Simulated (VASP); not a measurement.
# GaN: workfunction calculation (part 2 of 2)

The same run, continued: GaN (slab, 8 atoms in the cell); Kohn-Sham DFT of a periodic cell, LDA, VASP PAW LDA potentials, recommended, no spin polarisation (VASP 6.6.1); cutoff 300 eV, 4×4×1 k-mesh, Gaussian smearing of 0.05 eV. The structure derives from an entry of the Crystallography Open Database.

Geometry of the input (Å; fractional positions):
```
3.1800  0.0000  0.0000
0.0000  5.1660  0.0000
0.0000  0.0000  13.6719
Ga 0.0000  0.0000  0.3657
Ga 0.5000  0.5000  0.4329
Ga 0.5000  0.0000  0.5671
Ga 1.0000  0.5000  0.6343
N  0.0000  0.3750  0.3657
N  0.5000  0.8750  0.4329
N  0.5000  0.3750  0.5671
N  1.0000  0.8750  0.6343
```

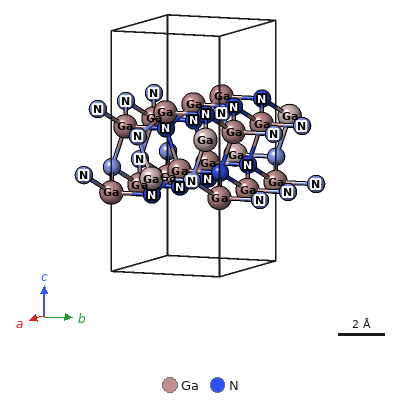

*The input geometry (ball-and-stick view of the 2 × 1 repeat of the cell, with the vacuum cut short, seen slightly off an axis; neighbours outside the cell are drawn fainter).*

## Parts of OUTCAR, continued
```
 k-point     1 :       0.0000    0.0000    0.0000
  band No.  band energies     occupation
      1     -17.0761      2.00000
      2     -16.6912      2.00000
      3     -15.8241      2.00000
      4     -15.8141      2.00000
      5     -15.3274      2.00000
      6     -15.3248      2.00000
      7     -15.2641      2.00000
      8     -15.2453      2.00000
      9     -15.1741      2.00000
     10     -15.1677      2.00000
     11     -15.1236      2.00000
     12     -15.1191      2.00000
     13     -14.8882      2.00000
     14     -14.8017      2.00000
     15     -14.4162      2.00000
     16     -14.3738      2.00000
     17     -14.3722      2.00000
     18     -14.3647      2.00000
     19     -14.2634      2.00000
     20     -14.2631      2.00000
     21     -14.2312      2.00000
     22     -13.6896      2.00000
     23     -12.8563      2.00000
     24     -12.2556      2.00000
     25      -7.9183      2.00000
     26      -7.3282      2.00000
     27      -5.6637      2.00000
     28      -5.2308      2.00000
     29      -3.6496      2.00000
     30      -3.1511      2.00000
     31      -2.8403      2.00000
     32      -1.9343      2.00000
     33      -1.9200      2.00000
     34      -1.4007      2.00000
     35      -1.3846      2.00000
     36      -0.8929      1.99999
     37      -0.5761      0.00001
     38       0.8882      0.00000
     39       3.3941      0.00000
     40       3.7674      0.00000
     41       4.1894      0.00000
     42       4.5002      0.00000
     43       4.5221      0.00000

 k-point     2 :       0.2500    0.0000    0.0000
  band No.  band energies     occupation
      1     -16.8791      2.00000
      2     -16.6031      2.00000
      3     -15.7614      2.00000
      4     -15.7607      2.00000
      5     -15.3364      2.00000
      6     -15.3336      2.00000
      7     -15.1964      2.00000
      8     -15.1960      2.00000
      9     -15.1840      2.00000
     10     -15.1771      2.00000
     11     -15.0086      2.00000
     12     -14.9419      2.00000
     13     -14.8065      2.00000
     14     -14.7672      2.00000
     15     -14.4329      2.00000
     16     -14.4093      2.00000
     17     -14.3204      2.00000
     18     -14.3107      2.00000
     19     -14.2946      2.00000
     20     -14.2514      2.00000
     21     -14.2347      2.00000
     22     -13.3264      2.00000
     23     -12.5384      2.00000
     24     -12.1312      2.00000
     25      -7.3585      2.00000
     26      -6.9167      2.00000
     27      -5.6755      2.00000
     28      -5.5817      2.00000
     29      -5.0205      2.00000
     30      -4.9868      2.00000
     31      -3.4459      2.00000
     32      -3.0571      2.00000
     33      -2.7093      2.00000
     34      -2.3531      2.00000
     35      -1.8399      2.00000
     36      -1.1669      2.00000
     37       0.4801      0.00000
     38       0.8544      0.00000
     39       4.4075      0.00000
     40       4.5649      0.00000
     41       4.7641      0.00000
     42       5.3727      0.00000
     43       5.7767      0.00000

 k-point     3 :       0.5000    0.0000    0.0000
  band No.  band energies     occupation
      1     -16.7432      2.00000
      2     -16.5525      2.00000
      3     -15.7297      2.00000
      4     -15.7222      2.00000
      5     -15.2981      2.00000
      6     -15.2885      2.00000
      7     -15.2505      2.00000
      8     -15.2465      2.00000
      9     -15.1403      2.00000
     10     -15.1344      2.00000
     11     -14.8275      2.00000
     12     -14.8188      2.00000
     13     -14.7617      2.00000
     14     -14.7332      2.00000
     15     -14.4089      2.00000
     16     -14.4024      2.00000
     17     -14.3697      2.00000
     18     -14.3196      2.00000
     19     -14.2198      2.00000
     20     -14.2180      2.00000
     21     -13.5059      2.00000
     22     -12.7232      2.00000
     23     -12.6227      2.00000
     24     -12.2403      2.00000
     25      -7.0696      2.00000
     26      -6.9110      2.00000
     27      -6.9047      2.00000
     28      -5.8714      2.00000
     29      -5.6812      2.00000
     30      -4.8226      2.00000
     31      -4.2027      2.00000
     32      -4.0107      2.00000
     33      -3.5738      2.00000
     34      -2.7633      2.00000
     35      -1.7216      2.00000
     36      -1.4465      2.00000
     37       0.7013      0.00000
     38       1.3392      0.00000
     39       3.9919      0.00000
     40       4.5557      0.00000
     41       4.9035      0.00000
     42       5.5086      0.00000
     43       5.7158      0.00000

 k-point     4 :       0.0000    0.2500    0.0000
  band No.  band energies     occupation
      1     -16.9703      2.00000
      2     -16.6989      2.00000
      3     -15.7758      2.00000
      4     -15.7686      2.00000
      5     -15.3276      2.00000
      6     -15.3258      2.00000
      7     -15.2584      2.00000
      8     -15.2436      2.00000
      9     -15.1708      2.00000
     10     -15.1674      2.00000
     11     -15.1196      2.00000
     12     -15.1167      2.00000
     13     -14.8611      2.00000
     14     -14.7959      2.00000
     15     -14.4129      2.00000
     16     -14.3774      2.00000
     17     -14.3759      2.00000
     18     -14.3504      2.00000
     19     -14.2736      2.00000
     20     -14.2583      2.00000
     21     -14.2381      2.00000
     22     -13.6008      2.00000
     23     -13.3792      2.00000
     24     -12.5829      2.00000
     25      -7.3210      2.00000
     26      -7.0054      2.00000
     27      -5.8309      2.00000
     28      -4.7610      2.00000
     29      -3.4478      2.00000
     30      -3.1779      2.00000
     31      -2.8335      2.00000
     32      -2.8179      2.00000
     33      -1.8142      2.00000
     34      -1.4996      2.00000
     35      -1.2718      2.00000
     36      -1.0816      2.00000
     37       0.0855      0.00000
     38       0.8646      0.00000
     39       3.3617      0.00000
     40       3.3982      0.00000
     41       4.0867      0.00000
     42       4.2097      0.00000
     43       4.8230      0.00000

 k-point     5 :       0.2500    0.2500    0.0000
  band No.  band energies     occupation
      1     -16.8057      2.00000
      2     -16.6119      2.00000
      3     -15.7251      2.00000
      4     -15.7250      2.00000
      5     -15.3363      2.00000
      6     -15.3345      2.00000
      7     -15.2027      2.00000
      8     -15.2014      2.00000
      9     -15.1822      2.00000
     10     -15.1782      2.00000
     11     -15.0033      2.00000
     12     -14.9582      2.00000
     13     -14.7620      2.00000
     14     -14.7576      2.00000
     15     -14.4337      2.00000
     16     -14.4182      2.00000
     17     -14.3144      2.00000
     18     -14.3114      2.00000
     19     -14.2910      2.00000
     20     -14.2524      2.00000
     21     -14.1869      2.00000
     22     -13.3143      2.00000
     23     -12.9010      2.00000
     24     -12.3436      2.00000
     25      -7.1158      2.00000
     26      -6.8178      2.00000
     27      -6.1383      2.00000
     28      -5.5568      2.00000
     29      -4.6003      2.00000
     30      -4.3268      2.00000
     31      -3.8421      2.00000
     32      -3.0558      2.00000
     33      -2.6784      2.00000
     34      -2.2328      2.00000
     35      -1.5962      2.00000
     36      -1.2413      2.00000
     37       0.6390      0.00000
     38       0.7702      0.00000
     39       4.0538      0.00000
     40       4.9150      0.00000
     41       4.9546      0.00000
     42       5.4139      0.00000
     43       5.6371      0.00000

 [... the levels of 3 k-points are left out ...]

 k-point     9 :       0.5000    0.5000    0.0000
  band No.  band energies     occupation
      1     -16.6072      2.00000
      2     -16.6072      2.00000
      3     -15.6714      2.00000
      4     -15.6714      2.00000
      5     -15.2895      2.00000
      6     -15.2895      2.00000
      7     -15.2650      2.00000
      8     -15.2650      2.00000
      9     -15.1441      2.00000
     10     -15.1441      2.00000
     11     -14.8351      2.00000
     12     -14.8351      2.00000
     13     -14.7504      2.00000
     14     -14.7504      2.00000
     15     -14.3955      2.00000
     16     -14.3955      2.00000
     17     -14.3490      2.00000
     18     -14.3490      2.00000
     19     -14.2324      2.00000
     20     -14.2324      2.00000
     21     -13.2193      2.00000
     22     -13.2193      2.00000
     23     -12.3656      2.00000
     24     -12.3656      2.00000
     25      -7.7120      2.00000
     26      -7.7120      2.00000
     27      -7.2176      2.00000
     28      -7.2176      2.00000
     29      -4.0292      2.00000
     30      -4.0292      2.00000
     31      -3.0787      2.00000
     32      -3.0787      2.00000
     33      -3.0313      2.00000
     34      -3.0313      2.00000
     35      -1.3406      2.00000
     36      -1.3406      2.00000
     37       1.0288      0.00000
     38       1.0288      0.00000
     39       3.5863      0.00000
     40       3.5863      0.00000
     41       4.4922      0.00000
     42       4.4922      0.00000
     43       6.5570      0.00000

------------------------ aborting loop because EDIFF is reached ----------------------------------------

  FORCE on cell =-STRESS in cart. coord.  units (eV):
  Direction    XX          YY          ZZ          XY          YZ          ZX
  --------------------------------------------------------------------------------------
  -------------------------------------------------------------------------------------
  Total      -14.8133039    -19.2359583    -14.8555793      0.0000000      0.0000000      0.0000000
  in kB     -105.6697315   -137.2184469   -105.9713002      0.0000000      0.0000000      0.0000000
  external PRESSURE =    -116.2864929 kB  Pullay stress =       0.0000000 kB

 VOLUME and BASIS-vectors are now :
 -----------------------------------------------------------------------------
  energy-cutoff  :      300.00
  volume of cell :      224.60
      direct lattice vectors                 reciprocal lattice vectors
     3.180000000  0.000000000  0.000000000     0.314465409  0.000000000  0.000000000
     0.000000000  5.166000000  0.000000000     0.000000000  0.193573364  0.000000000
     0.000000000  0.000000000 13.671947713     0.000000000  0.000000000  0.073142468

 POSITION                                       TOTAL-FORCE (eV/Angst)
 -----------------------------------------------------------------------------------
      0.00000      0.00000      5.00000         0.000000      1.736060      1.900345
      1.59000      2.58300      5.91799         0.000000     -0.812096     -1.741493
      1.59000      0.00000      7.75396         0.000000     -0.812096      1.741493
      3.18000      2.58300      8.67195         0.000000      1.736060     -1.900345
      0.00000      1.93725      5.00000         0.000000     -0.567338      0.772735
      1.59000      4.52025      5.91799         0.000000     -0.356626     -1.653165
      1.59000      1.93725      7.75396         0.000000     -0.356626      1.653165
      3.18000      4.52025      8.67195         0.000000     -0.567338     -0.772735
 -----------------------------------------------------------------------------------
    total drift:                                0.000000      0.000131      0.000091

  FREE ENERGIE OF THE ION-ELECTRON SYSTEM (eV)
  ---------------------------------------------------
  free  energy   TOTEN  =       -50.8959379527 eV

  energy  without entropy=      -50.8959377986  energy(sigma->0) =      -50.89593788

 vacuum level on the upper side and lower side of the slab         4.315         4.315
```

## CONTCAR
```
GaN
   1.00000000000000
     3.1800000000000002    0.0000000000000000    0.0000000000000000
     0.0000000000000000    5.1660000000000004    0.0000000000000000
     0.0000000000000000    0.0000000000000000   13.6719477128999998
  Ga              N
     4     4
Direct
     0.0000000000000000    0.0000000000000000    0.3657123407000000
     0.4999999998999982    0.5000000000000000    0.4328561704000009
     0.5000000000000000    0.0000000000000000    0.5671438295999991
     0.9999999998999982    0.5000000000000000    0.6342876593000000
     0.0000000000000000    0.3750000000000000    0.3657123407000000
     0.4999999998999982    0.8750000000000000    0.4328561704000009
     0.5000000000000000    0.3750000000000000    0.5671438295999991
     0.9999999998999982    0.8750000000000000    0.6342876593000000

  0.00000000E+00  0.00000000E+00  0.00000000E+00
  0.00000000E+00  0.00000000E+00  0.00000000E+00
  0.00000000E+00  0.00000000E+00  0.00000000E+00
  0.00000000E+00  0.00000000E+00  0.00000000E+00
  0.00000000E+00  0.00000000E+00  0.00000000E+00
  0.00000000E+00  0.00000000E+00  0.00000000E+00
  0.00000000E+00  0.00000000E+00  0.00000000E+00
  0.00000000E+00  0.00000000E+00  0.00000000E+00
```

## Results in brief

- outcome: converged
- electrons treated: 72
- free energy: −50.8959 eV
- Fermi energy of the self-consistent step: −0.734 eV
- gap on the k-point mesh: 0.32 eV
- largest force (length of the vector): 2.574 eV/Å
- hardware: 2 threads of Intel Xeon (Granite Rapids), 64 GiB of memory available, shared host
- wall time: 18 s (CPU time 35 s)
- peak memory: 0.17 GiB

A second look at the settings:

There is a fault in the input of the VASP run above. ENCUT = 300 eV lies below the default cutoff (ENMAX) of the N potential. An incomplete basis shows most in the stress, where it acts as a false pressure (Pulay stress), and so also in a relaxed cell. The usual choice for stresses is about 1.3 times the largest ENMAX.

So the calculation was run again with this line in the INCAR, and nothing else changed:

```
ENCUT = 520
```

|  | first run | second run |
| --- | --- | --- |
| pressure (GPa) | -11.63 | -3.76 |
| gap on the k mesh (eV) | 0.32 | 0.35 |
| largest force on an atom (eV/Å) | 2.574 | 2.582 |

With the change the pressure rises by 7.87 GPa. As far as this setting goes, the second run's values are the better ones. The other settings and the input cell are as before, and weren't tested.

Both runs used VASP 6.6.1, the later one in a build with local bug fixes that don't change this comparison. The second took 137 s on one core of an Intel Xeon Platinum 8375C, on a shared host.

The run was started with:

```sh
cat potpaw_LDA.64/Ga_d/POTCAR potpaw_LDA.64/N/POTCAR > POTCAR
mpirun -np 2 vasp_std > vasp.out
```
